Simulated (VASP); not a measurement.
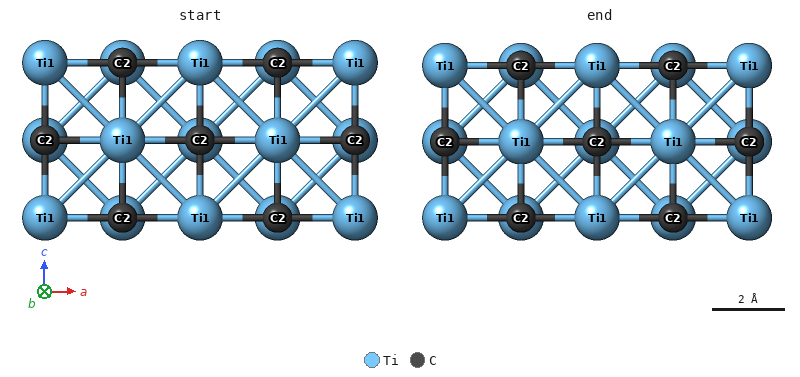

The structure of solid TiC (set up in Fm-3m) before (left) and after (right) a relaxation, at one scale.

A ball-and-stick model of the conventional cell (4 times the calculation's cell), repeated 2 × 1 × 1 with one cell outlined, seen along the b axis. Lengths and directions refer to the drawn axes.

The run lets cell and atoms move.

Theory: Kohn-Sham DFT of a periodic cell, PBE, VASP PAW PBE potentials, recommended (VASP 6.6.1).

Input
```
PREC = Accurate ; ENCUT = 250
EDIFF = 1E-7 ; ISMEAR = 0
SIGMA = 0.1 ; LREAL = False
LASPH = True ; NELM = 100
ALGO = Fast ; ISIF = 3
LWAVE = False ; LCHARG = False
GGA = PE ; IBRION = 2
NSW = 80 ; EDIFFG = -0.002
```

Launched with:
```bash
cat potpaw_PBE.64/Ti_sv/POTCAR potpaw_PBE.64/C/POTCAR > POTCAR
mpirun -np 1 vasp_std > vasp.out
```

### Describe what moved and what it gained.

The atoms keep their places relative to the cell (all moves are under 0.005 Å). The drawn cell changes as follows: a = b = c 4.319 → 4.237 Å (−1.9 %); the volume changes by −5.5 %. Near-neighbour distances that change, for instance: Ti1–Ti1 3.054 → 2.996 Å, Ti1–C2 2.159 → 2.119 Å. The space group stays Fm-3m (No. 225). Over 6 geometry steps the energy falls by 35.5 meV per atom. All forces vanish by symmetry, so only the cell relaxes. The pressure goes from −19.67 to 0.00 GPa. At step 1 the optimiser overshot: the energy rose above the start, and later steps came back.

The PBE cell relaxation behind this (2 atoms in its input) took 98 s of wall time on one MPI rank of Intel Xeon Platinum 8488C (Sapphire Rapids). The host was shared with other jobs, which can slow a run.

Follow-up:

A setting needs another look in the VASP run above. ENCUT = 250 eV lies below the default cutoff (ENMAX) of the C potential. An incomplete basis shows most in the stress, where it acts as a false pressure (Pulay stress), and so also in a relaxed cell. The usual choice for stresses is about 1.3 times the largest ENMAX.

The run was repeated with this line in the INCAR, and nothing else changed:

```
ENCUT = 520
```

|  | first run | second run |
| --- | --- | --- |
| relaxed volume per atom (Å³) | 9.51 | 10.18 |
| relaxed length of the first cell vector (Å) | 2.996 | 3.065 |

With the change the relaxed volume per atom grows by 0.67 Å³ (7.0 %). As far as this setting goes, the second run's values are the better ones. The other settings and the input cell are as before, and weren't tested. The table's cell vectors are those of the input file, which needn't be the axes named or drawn above.

Both runs used VASP 6.6.1, the later one in a build with local bug fixes that don't change this comparison. The second took 127 s on one core of an Intel Xeon 6975P-C, on a shared host.
